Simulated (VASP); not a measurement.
**GeSiO$_{4}$: geometry relaxation (part 4 of 4)**

The same run, continued: GeSiO$_{4}$ (6 atoms in the cell); Kohn-Sham DFT of a periodic cell, LDA, VASP PAW LDA potentials, recommended, no spin polarisation (VASP 6.6.1); cutoff 300 eV, 6×4×4 k-mesh, Gaussian smearing of 0.02 eV. 

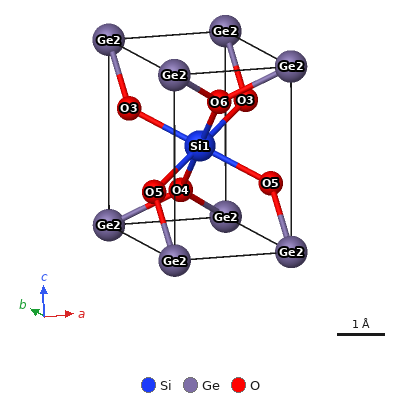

Figure 1. The geometry at step 12, counting from 0 (ball-and-stick view of the cell of the calculation, seen slightly off an axis; atoms are numbered from 1 in the order of the input).

Trajectory as extended XYZ, continued
```
6
Lattice="0.0000 0.0000 2.6944 4.0959 0.0084 0.0000 0.0084 4.0959 0.0000" Properties=species:S:1:pos:R:3:forces:R:3 step=10 energy=-49.71260
Si    2.0521    2.0521    1.3472    0.0000   0.0000   0.0000
Ge    4.0959    0.0084    2.6944    0.0000   0.0000   0.0000
O     2.8293    2.8293    2.6944   -0.0239  -0.0239   0.0000
O     3.2511    0.8532    1.3472    0.0227  -0.0227   0.0000
O     1.2750    1.2750    0.0000    0.0239   0.0239   0.0000
O     0.8532    3.2511    1.3472   -0.0227   0.0227   0.0000
6
Lattice="0.0000 0.0000 2.6946 4.0969 0.0089 0.0000 0.0089 4.0969 0.0000" Properties=species:S:1:pos:R:3:forces:R:3 step=11 energy=-49.71272
Si    2.0529    2.0529    1.3473    0.0000   0.0000   0.0000
Ge    0.0000    0.0000    0.0000    0.0000   0.0000   0.0000
O     2.8296    2.8296    0.0000    0.0062   0.0062   0.0000
O     3.2528    0.8530    1.3473   -0.0080   0.0080   0.0000
O     1.2762    1.2762    0.0000   -0.0062  -0.0062   0.0000
O     0.8530    3.2528    1.3473    0.0080  -0.0080   0.0000
6
Lattice="0.0000 0.0000 2.6946 4.0969 0.0088 0.0000 0.0088 4.0969 0.0000" Properties=species:S:1:pos:R:3:forces:R:3 step=12 energy=-49.71272
Si    2.0528    2.0528    1.3473    0.0000   0.0000   0.0000
Ge    4.0969    0.0088    2.6946    0.0000   0.0000   0.0000
O     2.8296    2.8296    2.6946    0.0051   0.0051   0.0000
O     3.2527    0.8530    1.3473   -0.0064   0.0064   0.0000
O     1.2761    1.2761    0.0000   -0.0051  -0.0051   0.0000
O     0.8530    3.2527    1.3473    0.0064  -0.0064   0.0000
6
Lattice="0.0000 0.0000 2.6953 4.0982 0.0086 0.0000 0.0086 4.0982 0.0000" Properties=species:S:1:pos:R:3:forces:R:3 step=13 energy=-49.71271
Si    2.0534    2.0534    1.3477    0.0000   0.0000   0.0000
Ge    0.0000    0.0000    0.0000    0.0000   0.0000   0.0000
O     2.8306    2.8306    0.0000   -0.0084  -0.0084   0.0000
O     3.2534    0.8534    1.3477    0.0090  -0.0090   0.0000
O     1.2762    1.2762    0.0000    0.0084   0.0084   0.0000
O     0.8534    3.2534    1.3477   -0.0090   0.0090   0.0000
6
Lattice="0.0000 0.0000 2.6950 4.0975 0.0087 0.0000 0.0087 4.0975 0.0000" Properties=species:S:1:pos:R:3:forces:R:3 step=14 energy=-49.71273
Si    2.0531    2.0531    1.3475    0.0000   0.0000   0.0000
Ge    0.0000    0.0000    2.6950    0.0000   0.0000   0.0000
O     2.8301    2.8301    2.6950   -0.0016  -0.0016   0.0000
O     3.2530    0.8532    1.3475    0.0014  -0.0014   0.0000
O     1.2762    1.2762    0.0000    0.0016   0.0016   0.0000
O     0.8532    3.2530    1.3475   -0.0014   0.0014   0.0000
```

The run was set up as follows.

INCAR
```
  PREC = Accurate
  ENCUT = 300
  EDIFF = 1E-6
  ISMEAR = 0
  SIGMA = 0.02
  LREAL = False
  LASPH = True
  NELM = 100
  ALGO = Normal
  ISIF = 3
  LWAVE = False
  LCHARG = False
  GGA = CA
  IBRION = 2
  NSW = 40
  EDIFFG = -0.01
  KPAR = 2
```

KPOINTS
```
Automatic mesh
0
Gamma
  6 4 4
```

POSCAR
```
SiGeO4
1.0
    0.0000000000      0.0000000000      2.7901322500
    4.2799186900      0.0000000000      0.0000000000
    0.0000000000      4.2799186900      0.0000000000
Si Ge O
1 1 4
Direct
    0.5000000000      0.5000000000      0.5000000000
    0.0000000000      0.0000000000      0.0000000000
    0.0000000000      0.6942292300      0.6942292300
    0.5000000000      0.8057707700      0.1942292300
    0.0000000000      0.3057707700      0.3057707700
    0.5000000000      0.1942292300      0.8057707700
```

Command:
```bash
cat potpaw_LDA.64/Si/POTCAR potpaw_LDA.64/Ge_d/POTCAR potpaw_LDA.64/O/POTCAR > POTCAR
mpirun -np 2 vasp_std > vasp.out
```

Key numbers

```json
{"quantity": "outcome", "value": "converged"}
{"quantity": "space group (tolerance 0.01 Å)", "value": "Cmmm (65)"}
{"quantity": "electrons treated", "value": "42"}
{"quantity": "free energy", "value": "−49.7127 eV"}
{"quantity": "gap on the k-point mesh", "value": "5.02 eV"}
{"quantity": "pressure", "value": "−0.01 GPa"}
{"quantity": "final volume", "value": "45.25 Å³"}
{"quantity": "largest force (length of the vector) at the end", "value": "0.002 eV/Å"}
{"quantity": "final cell", "value": "a = 2.695 Å, b = 4.098 Å, c = 4.098 Å, α = 89.76°, β = 90.00°, γ = 90.00°"}
{"quantity": "hardware", "value": "2 threads of AMD EPYC (Zen 3), 1656 GiB of memory available, shared host"}
{"quantity": "wall time", "value": "60 s (CPU time 2 min)"}
{"quantity": "peak memory", "value": "0.11 GiB"}
```

Notes

The volume changed by more than 5 % on the plane waves of the start, so the result carries a basis error; a second relaxation from the end is advised.

Checking the settings:

There is a fault in the input of the VASP run above. ENCUT = 300 eV lies below the default cutoff (ENMAX) of the O potential. An incomplete basis shows most in the stress, where it acts as a false pressure (Pulay stress), and so also in a relaxed cell. The usual choice for stresses is about 1.3 times the largest ENMAX.

So the calculation was run again with this line in the INCAR, all else as before:

```
ENCUT = 520
```

|  | first run | second run |
| --- | --- | --- |
| relaxed volume per atom (Å³) | 7.54 | 8.43 |
| relaxed length of the first cell vector (Å) | 2.695 | 2.770 |
| relaxed length of the second cell vector (Å) | 4.098 | 4.272 |
| relaxed length of the third cell vector (Å) | 4.098 | 4.272 |
| gap on the k mesh (eV) | 5.02 | 3.34 |

With the change the gap falls by 1.68 eV and the relaxed volume per atom grows by 0.89 Å³ (12 %). As far as this setting goes, the second run's values are the better ones. The other settings and the input cell are as before, and weren't tested.

Both runs used VASP 6.6.1, the later one in a build with local bug fixes that don't change this comparison. The second took 72 s on one core of an Intel Xeon 6975P-C, on a shared host.
